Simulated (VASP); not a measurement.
## Run report: InGe2P, potential calculation (part 2 of 2)

InGe2P (interface cell, 16 atoms in the cell); Kohn-Sham DFT of a periodic cell, LDA, VASP PAW LDA potentials, recommended, no spin polarisation (VASP 6.6.1); cutoff 220 eV, 3×2×1 k-mesh, Gaussian smearing of 0.05 eV. 

Geometry of the input (Å; fractional positions):
```
4.0937  0.0000  0.0000
0.0000  5.7894  0.0000
0.0000  0.0000  14.5514
Ge 0.0000  0.0025  0.0001
Ge 0.5000  0.5150  0.1165
Ge 0.0000  0.3008  0.1166
Ge 0.5000  0.7937  0.9943
Ge 0.0000  0.0148  0.2369
Ge 0.5000  0.5024  0.3531
Ge 0.0000  0.2940  0.3589
Ge 0.5000  0.8011  0.2369
In 0.0000  0.9713  0.4780
In 0.5000  0.4577  0.6094
In 0.0000  0.9572  0.7437
In 0.5000  0.4709  0.8752
P  0.0000  0.2260  0.6137
P  0.5000  0.7335  0.4809
P  0.0000  0.2333  0.8721
P  0.5000  0.7258  0.7396
```

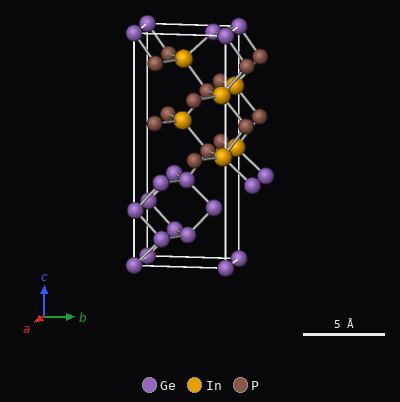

Figure 1. The structure as given in the input (ball-and-stick view of the cell of the calculation, seen slightly off an axis; bonded neighbours outside the cell are drawn too). An atom can appear more than once, as a periodic image.

**Parts of OUTCAR, continued**
```
     97       7.4786      0.00000
     98       7.5582      0.00000
     99       8.1709      0.00000
    100       8.2204      0.00000
    101       8.6605      0.00000
    102       8.7177      0.00000
    103       8.7531      0.00000
    104       9.1000      0.00000

 k-point     2 :       0.3333    0.0000    0.0000
  band No.  band energies     occupation
      1     -19.3114      2.00000
      2     -19.3088      2.00000
      3     -19.2986      2.00000
      4     -19.2860      2.00000
      5     -19.2793      2.00000
      6     -19.2750      2.00000
      7     -19.2538      2.00000
      8     -19.2472      2.00000
      9     -19.2384      2.00000
     10     -19.2193      2.00000
     11     -19.2160      2.00000
     12     -19.2032      2.00000
     13     -19.1918      2.00000
     14     -19.1898      2.00000
     15     -19.1681      2.00000
     16     -19.1641      2.00000
     17     -19.1212      2.00000
     18     -19.1075      2.00000
     19     -19.1072      2.00000
     20     -19.0970      2.00000
     21     -19.0795      2.00000
     22     -19.0686      2.00000
     23     -19.0530      2.00000
     24     -19.0332      2.00000
     25     -19.0181      2.00000
     26     -19.0121      2.00000
     27     -18.9919      2.00000
     28     -18.9729      2.00000
     29     -18.9605      2.00000
     30     -18.9494      2.00000
     31     -18.9156      2.00000
     32     -18.9149      2.00000
     33     -18.9093      2.00000
     34     -18.9087      2.00000
     35     -18.8953      2.00000
     36     -18.8856      2.00000
     37     -18.8812      2.00000
     38     -18.8771      2.00000
     39     -18.8613      2.00000
     40     -18.8605      2.00000
     41      -9.0352      2.00000
     42      -9.0136      2.00000
     43      -8.9180      2.00000
     44      -8.8693      2.00000
     45      -8.7497      2.00000
     46      -8.7390      2.00000
     47      -8.6906      2.00000
     48      -8.6848      2.00000
     49      -8.6772      2.00000
     50      -8.6604      2.00000
     51      -8.6530      2.00000
     52      -8.6403      2.00000
     53      -8.6320      2.00000
     54      -8.6299      2.00000
     55      -8.6169      2.00000
     56      -8.6026      2.00000
     57      -8.5332      2.00000
     58      -8.5320      2.00000
     59      -8.5150      2.00000
     60      -8.5128      2.00000
     61      -6.1860      2.00000
     62      -5.7044      2.00000
     63      -5.3770      2.00000
     64      -4.3927      2.00000
     65      -4.1026      2.00000
     66      -3.8792      2.00000
     67      -3.4364      2.00000
     68      -2.8637      2.00000
     69      -2.1844      2.00000
     70      -2.1027      2.00000
     71      -0.9901      2.00000
     72      -0.5268      2.00000
     73      -0.2673      2.00000
     74       0.7597      2.00000
     75       1.2494      2.00000
     76       1.2800      2.00000
     77       1.6215      2.00000
     78       1.7974      2.00000
     79       1.8200      2.00000
     80       2.4619      2.00000
     81       2.5066      2.00000
     82       2.5513      2.00000
     83       2.6048      2.00000
     84       2.9478      2.00000
     85       3.0768      2.00000
     86       3.2279      2.00000
     87       3.4443      2.00000
     88       3.5182      2.00000
     89       3.8842      2.00000
     90       3.9386      2.00000
     91       5.1777      2.00000
     92       6.5208      0.00000
     93       7.1111      0.00000
     94       7.2680      0.00000
     95       7.4224      0.00000
     96       7.4688      0.00000
     97       7.8004      0.00000
     98       8.0343      0.00000
     99       8.8569      0.00000
    100       8.9072      0.00000
    101       9.3335      0.00000
    102       9.6085      0.00000
    103       9.6681      0.00000
    104       9.7140      0.00000

 k-point     3 :       0.0000    0.5000    0.0000
  band No.  band energies     occupation
      1     -19.3006      2.00000
      2     -19.2994      2.00000
      3     -19.2733      2.00000
      4     -19.2726      2.00000
      5     -19.2678      2.00000
      6     -19.2670      2.00000
      7     -19.2330      2.00000
      8     -19.2320      2.00000
      9     -19.2258      2.00000
     10     -19.2249      2.00000
     11     -19.2123      2.00000
     12     -19.2115      2.00000
     13     -19.1965      2.00000
     14     -19.1961      2.00000
     15     -19.1611      2.00000
     16     -19.1605      2.00000
     17     -19.1405      2.00000
     18     -19.1400      2.00000
     19     -19.1148      2.00000
     20     -19.1147      2.00000
     21     -19.0756      2.00000
     22     -19.0752      2.00000
     23     -19.0412      2.00000
     24     -19.0406      2.00000
     25     -19.0228      2.00000
     26     -19.0225      2.00000
     27     -18.9779      2.00000
     28     -18.9776      2.00000
     29     -18.9768      2.00000
     30     -18.9766      2.00000
     31     -18.9315      2.00000
     32     -18.9313      2.00000
     33     -18.9095      2.00000
     34     -18.9094      2.00000
     35     -18.9081      2.00000
     36     -18.9079      2.00000
     37     -18.8935      2.00000
     38     -18.8931      2.00000
     39     -18.8760      2.00000
     40     -18.8757      2.00000
     41      -8.9876      2.00000
     42      -8.9864      2.00000
     43      -8.8918      2.00000
     44      -8.8910      2.00000
     45      -8.7662      2.00000
     46      -8.7642      2.00000
     47      -8.7408      2.00000
     48      -8.7403      2.00000
     49      -8.6886      2.00000
     50      -8.6882      2.00000
     51      -8.6620      2.00000
     52      -8.6611      2.00000
     53      -8.6321      2.00000
     54      -8.6307      2.00000
     55      -8.5914      2.00000
     56      -8.5901      2.00000
     57      -8.5268      2.00000
     58      -8.5263      2.00000
     59      -8.5114      2.00000
     60      -8.5109      2.00000
     61      -6.1669      2.00000
     62      -6.1632      2.00000
     63      -5.4268      2.00000
     64      -5.4217      2.00000
     65      -5.2135      2.00000
     66      -5.2100      2.00000
     67      -4.2172      2.00000
     68      -4.2160      2.00000
     69      -1.0680      2.00000
     70      -1.0670      2.00000
     71       0.5139      2.00000
     72       0.5149      2.00000
     73       0.7645      2.00000
     74       0.7655      2.00000
     75       1.6851      2.00000
     76       1.6853      2.00000
     77       3.3372      2.00000
     78       3.3403      2.00000
     79       3.5763      2.00000
     80       3.5802      2.00000
     81       3.7807      2.00000
     82       3.7838      2.00000
     83       3.8404      2.00000
     84       3.8472      2.00000
     85       3.9431      2.00000
     86       3.9484      2.00000
     87       4.5121      2.00000
     88       4.5137      2.00000
     89       4.5522      2.00000
     90       4.5532      2.00000
     91       5.2883      2.00000
     92       5.2903      2.00000
     93       6.2579      1.85784
     94       6.2594      1.84610
     95       7.0421      0.00000
     96       7.0437      0.00000
     97       7.8083      0.00000
     98       7.8109      0.00000
     99       8.0619      0.00000
    100       8.0640      0.00000
    101       9.2037      0.00000
    102       9.2089      0.00000
    103       9.4343      0.00000
    104       9.4362      0.00000

 k-point     4 :       0.3333    0.5000    0.0000
  band No.  band energies     occupation
      1     -19.3169      2.00000
      2     -19.3156      2.00000
      3     -19.2893      2.00000
      4     -19.2883      2.00000
      5     -19.2809      2.00000
      6     -19.2804      2.00000
      7     -19.2701      2.00000
      8     -19.2699      2.00000
      9     -19.2392      2.00000
     10     -19.2387      2.00000
     11     -19.2299      2.00000
     12     -19.2293      2.00000
     13     -19.2024      2.00000
     14     -19.2016      2.00000
     15     -19.1635      2.00000
     16     -19.1635      2.00000
     17     -19.1472      2.00000
     18     -19.1470      2.00000
     19     -19.1356      2.00000
     20     -19.1352      2.00000
     21     -19.0762      2.00000
     22     -19.0761      2.00000
     23     -19.0661      2.00000
     24     -19.0657      2.00000
     25     -19.0465      2.00000
     26     -19.0461      2.00000
     27     -18.9945      2.00000
     28     -18.9943      2.00000
     29     -18.9592      2.00000
     30     -18.9591      2.00000
     31     -18.9365      2.00000
     32     -18.9364      2.00000
     33     -18.9224      2.00000
     34     -18.9224      2.00000
     35     -18.9057      2.00000
     36     -18.9054      2.00000
     37     -18.8980      2.00000
     38     -18.8980      2.00000
     39     -18.8681      2.00000
     40     -18.8680      2.00000
     41      -9.0014      2.00000
     42      -9.0000      2.00000
     43      -8.8952      2.00000
     44      -8.8943      2.00000
     45      -8.7620      2.00000
     46      -8.7612      2.00000
     47      -8.7190      2.00000
     48      -8.7179      2.00000
     49      -8.6902      2.00000
     50      -8.6894      2.00000
     51      -8.6397      2.00000
     52      -8.6391      2.00000
     53      -8.6212      2.00000
     54      -8.6209      2.00000
     55      -8.6087      2.00000
     56      -8.6086      2.00000
     57      -8.5351      2.00000
     58      -8.5347      2.00000
     59      -8.5191      2.00000
     60      -8.5184      2.00000
     61      -5.5478      2.00000
     62      -5.5438      2.00000
     63      -4.7384      2.00000
     64      -4.7337      2.00000
     65      -4.5666      2.00000
     66      -4.5633      2.00000
     67      -3.4764      2.00000
     68      -3.4752      2.00000
     69      -1.3471      2.00000
     70      -1.3464      2.00000
     71      -1.1853      2.00000
     72      -1.1843      2.00000
     73      -0.1990      2.00000
     74      -0.1977      2.00000
     75      -0.1015      2.00000
     76      -0.1000      2.00000
     77       1.8418      2.00000
     78       1.8430      2.00000
     79       2.3433      2.00000
     80       2.3438      2.00000
     81       2.5179      2.00000
     82       2.5185      2.00000
     83       3.1828      2.00000
     84       3.1835      2.00000
     85       3.9618      2.00000
     86       3.9633      2.00000
     87       4.1860      2.00000
     88       4.1862      2.00000
     89       4.3287      2.00000
     90       4.3289      2.00000
     91       5.7633      2.00000
     92       5.7647      2.00000
     93       7.9431      0.00000
     94       7.9453      0.00000
     95       8.1807      0.00000
     96       8.1822      0.00000
     97       8.3702      0.00000
     98       8.3712      0.00000
     99       8.9946      0.00000
    100       8.9954      0.00000
    101       9.6824      0.00000
    102       9.6833      0.00000
    103       9.9671      0.00000
    104       9.9689      0.00000
 [bands above 104 left out]

------------------------ aborting loop because EDIFF is reached ----------------------------------------

  FORCE on cell =-STRESS in cart. coord.  units (eV):
  Direction    XX          YY          ZZ          XY          YZ          ZX
  --------------------------------------------------------------------------------------
  -------------------------------------------------------------------------------------
  Total      -64.4627212    -72.8177518    -55.5101380      0.0000000      0.0165925      0.0000000
  in kB     -299.4748525   -338.2898686   -257.8837831      0.0000000      0.0770838      0.0000000
  external PRESSURE =    -298.5495014 kB  Pullay stress =       0.0000000 kB

 VOLUME and BASIS-vectors are now :
 -----------------------------------------------------------------------------
  energy-cutoff  :      220.00
  volume of cell :      344.87
      direct lattice vectors                 reciprocal lattice vectors
     4.093726474  0.000000000  0.000000000     0.244276213  0.000000000  0.000000000
     0.000000000  5.789403500  0.000000000     0.000000000  0.172729367  0.000000000
     0.000000000  0.000000000 14.551448154     0.000000000  0.000000000  0.068721683

 POSITION                                       TOTAL-FORCE (eV/Angst)
 -----------------------------------------------------------------------------------
      0.00000      0.01473      0.00082         0.000000      0.074844      0.032816
      2.04686      2.98162      1.69549         0.000000      0.082575     -0.011471
      0.00000      1.74154      1.69630         0.000000     -0.116251      0.004495
      2.04686      4.59508     14.46837         0.000000     -0.022398      0.067421
      0.00000      0.08557      3.44727         0.000000      0.087323      0.008980
      2.04686      2.90886      5.13831         0.000000      0.070964     -0.028118
      0.00000      1.70187      5.22258         0.000000     -0.024424     -0.064160
      2.04686      4.63774      3.44724         0.000000     -0.126612     -0.020545
      0.00000      5.62306      6.95613         0.000000      0.007641      0.003855
      2.04686      2.64980      8.86799         0.000000     -0.010189      0.003410
      0.00000      5.54171     10.82210         0.000000      0.003395     -0.008868
      2.04686      2.72629     12.73558         0.000000      0.009551     -0.001244
      0.00000      1.30827      8.92991         0.000000      0.000282     -0.000752
      2.04686      4.24634      6.99797         0.000000     -0.012534      0.001333
      0.00000      1.35070     12.69068         0.000000     -0.019835      0.013003
      2.04686      4.20205     10.76246         0.000000     -0.004332     -0.000154
 -----------------------------------------------------------------------------------
    total drift:                               -0.000000     -0.001143     -0.006521

  FREE ENERGIE OF THE ION-ELECTRON SYSTEM (eV)
  ---------------------------------------------------
  free  energy   TOTEN  =       -72.2619224135 eV

  energy  without entropy=      -72.2558965126  energy(sigma->0) =      -72.25890946
```

**CONTCAR**
```
InGe2P
   1.00000000000000
     4.0937264739000003    0.0000000000000000    0.0000000000000000
     0.0000000000000000    5.7894034999999997    0.0000000000000000
     0.0000000000000000    0.0000000000000000   14.5514481540999991
  Ge              In              P
     8     4     4
Direct
     0.0000000000000000    0.0025438773668824    0.0000561487299109
     0.5000000000000000    0.5150138799245738    0.1165170865584315
     0.0000000000000000    0.3008154919780424    0.1165723492696173
     0.5000000000000000    0.7937053734418669    0.9942908838868902
     0.0000000000000000    0.0147796192872605    0.2369021789908814
     0.5000000000000000    0.5024453646756584    0.3531133012420398
     0.0000000000000000    0.2939626031291382    0.3589043450303535
     0.5000000000000000    0.8010745760233249    0.2369000578431937
     0.0000000000000000    0.9712672622570864    0.4780370606577904
     0.5000000000000000    0.4576976133439601    0.6094231819537228
     0.0000000000000000    0.9572166182843773    0.7437129841845760
     0.5000000000000000    0.4709096228342418    0.8752105775441734
     0.0000000000000000    0.2259772551331949    0.6136787408407827
     0.5000000000000000    0.7334681898598419    0.4809121451696967
     0.0000000000000000    0.2333054823228835    0.8721247805793126
     0.5000000000000000    0.7258171701376668    0.7396143663186479

  0.00000000E+00  0.00000000E+00  0.00000000E+00
  0.00000000E+00  0.00000000E+00  0.00000000E+00
  0.00000000E+00  0.00000000E+00  0.00000000E+00
  0.00000000E+00  0.00000000E+00  0.00000000E+00
  0.00000000E+00  0.00000000E+00  0.00000000E+00
  0.00000000E+00  0.00000000E+00  0.00000000E+00
  0.00000000E+00  0.00000000E+00  0.00000000E+00
  0.00000000E+00  0.00000000E+00  0.00000000E+00
  0.00000000E+00  0.00000000E+00  0.00000000E+00
  0.00000000E+00  0.00000000E+00  0.00000000E+00
  0.00000000E+00  0.00000000E+00  0.00000000E+00
  0.00000000E+00  0.00000000E+00  0.00000000E+00
  0.00000000E+00  0.00000000E+00  0.00000000E+00
  0.00000000E+00  0.00000000E+00  0.00000000E+00
  0.00000000E+00  0.00000000E+00  0.00000000E+00
  0.00000000E+00  0.00000000E+00  0.00000000E+00
```

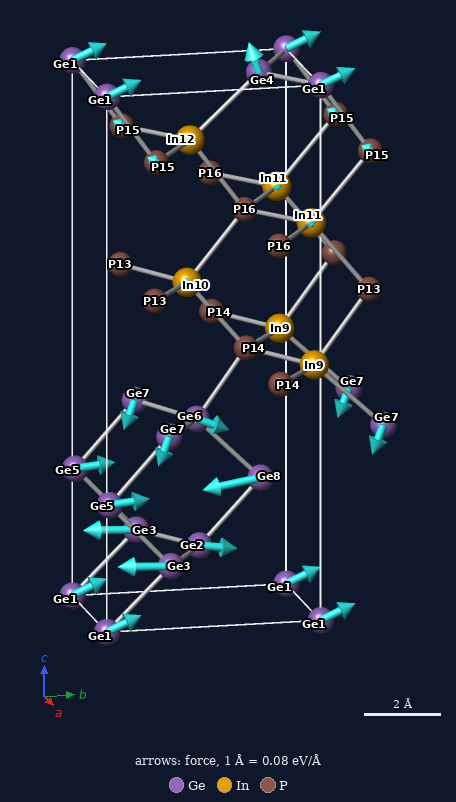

Figure 2. Forces on the atoms as teal arrows (ball-and-stick view of the cell of the calculation, seen slightly off an axis; bonded neighbours outside the cell are drawn too; atoms are numbered from 1 in the order of the input); the smallest are left out. The largest act on Ge8 (0.13 eV/Å); Ge3 (0.12 eV/Å); Ge5 (0.09 eV/Å); Ge1, Ge2 (0.08 eV/Å), among others. 

The VASP run behind this (16 atoms in its input) needed 12 s of wall time on 8 MPI ranks of Intel Xeon Platinum 8559C (Emerald Rapids). Launch command: `mpirun -np 8 vasp_std > vasp.out`. The host was shared with other jobs, which can slow a run.

A closer look at the VASP input:

There is a fault in the input of the VASP run above. ENCUT = 220 eV lies below the default cutoff (ENMAX) of the Ge_d potential. An incomplete basis shows most in the stress, where it acts as a false pressure (Pulay stress), and so also in a relaxed cell. The usual choice for stresses is about 1.3 times the largest ENMAX.

The run was repeated with this line in the INCAR, and nothing else changed:

```
ENCUT = 410
```

|  | first run | second run |
| --- | --- | --- |
| pressure (GPa) | -29.85 | 7.21 |
| largest force on an atom (eV/Å) | 0.128 | 0.115 |

With the change the pressure rises by 37.06 GPa. As far as this setting goes, the second run's values are the better ones. The other settings and the input cell are as before, and weren't tested.

Both runs used VASP 6.6.1, the later one in a build with local bug fixes that don't change this comparison. The second took 157 s on one core of an Intel Xeon Platinum 8375C, on a shared host.
